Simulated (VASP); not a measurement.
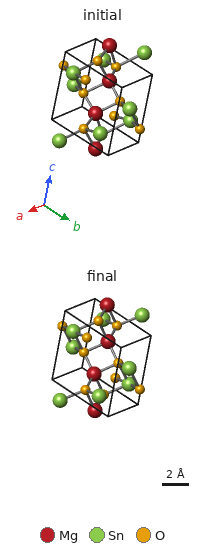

The structure of crystalline MgSnO2 (a generated structure, set up in P1) before (top) and after (bottom) a relaxation, at one scale.

Style: ball-and-stick. Shown: the cell of the calculation, slightly off an axis.

The run lets cell and atoms move.

Theory: VASP, Kohn-Sham DFT of a periodic cell, PBE, VASP PAW PBE potentials, recommended.

Input
```
ALGO = Fast
EDIFF = 1E-5
EDIFFG = -0.03
ENCUT = 520
GGA = PE
IBRION = 2
ISIF = 3
ISMEAR = 0
ISYM = 0
LASPH = True
LCHARG = False
LREAL = Auto
LWAVE = False
NELM = 80
NSW = 110
PREC = Normal
SIGMA = 0.05
```

Command:
```bash
cat potpaw_PBE.64/Mg/POTCAR potpaw_PBE.64/Sn_d/POTCAR potpaw_PBE.64/O/POTCAR > POTCAR
mpirun -np 1 vasp_std > vasp.out
```

Question: What changed between the two?

Answer: The energy falls by 74.4 meV per atom in 21 geometry steps. The largest force component goes from 1.2 to 0.023 eV/Å. The pressure goes from 0.03 to −0.06 GPa. An O atom moves most relative to the cell: 0.18 Å roughly along [1 2 1]. Largest moves by element: O 0.18 Å, Sn 0.18 Å, Mg 0.10 Å. Cell: a 5.508 → 5.446 Å (−1.1 %), b 5.455 → 5.450 Å (−0.1 %), c 5.512 → 5.568 Å (+1.0 %), α 113.6° → 115.0°, β 117.2° → 115.4°, γ 88.6° → 89.1°. Volume +0.2 %. Some distances before and after: O–Sn 2.472 → 2.136 Å, O–Sn 2.711 → 2.481 Å, Mg–O 2.235 → 2.068 Å, O–Sn 2.327 → 2.457 Å. Among the angles between lasting bonds that change: Mg–O–Sn 145.2° → 129.7°, O–Sn–O 86.6° → 98.3°, Mg–O–Sn 84.6° → 95.3°. The space group stays P1 (No. 1).

Time and hardware: the PBE cell relaxation behind this (8 atoms in its input) needed 7 min of wall time on one MPI rank of Intel Xeon 6975P-C (Granite Rapids). The host was shared with other jobs, which can slow a run.

Refining the calculation:

There is a warning in the output of the VASP run above:

```
You have a (more or less) 'small supercell' and for smaller cells
it is recommended to use the reciprocal-space projection scheme!
The real-space optimization is not efficient for small cells and it
is also less accurate ...
Therefore, set LREAL=.FALSE. in the INCAR file.
```

LREAL = Auto evaluates the projectors on a real-space grid. That approximation is meant to save time in large cells, and LREAL = .FALSE. avoids its error.

So the calculation was run again with this line in the INCAR, and nothing else changed:

```
LREAL = .FALSE.
```

The warning no longer appears.

|  | first run | second run |
| --- | --- | --- |
| relaxed length of the first cell vector (Å) | 5.446 | 5.447 |
| relaxed length of the second cell vector (Å) | 5.450 | 5.450 |
| relaxed length of the third cell vector (Å) | 5.568 | 5.564 |
| gap on the k mesh (eV) | 1.09 | 1.09 |

Here the values hardly move, which could only be known by checking.

Both runs used VASP 6.6.1, the later one in a build with local bug fixes. The second took 8.0 min on one core of an Intel Xeon 6975P-C, on a shared host.
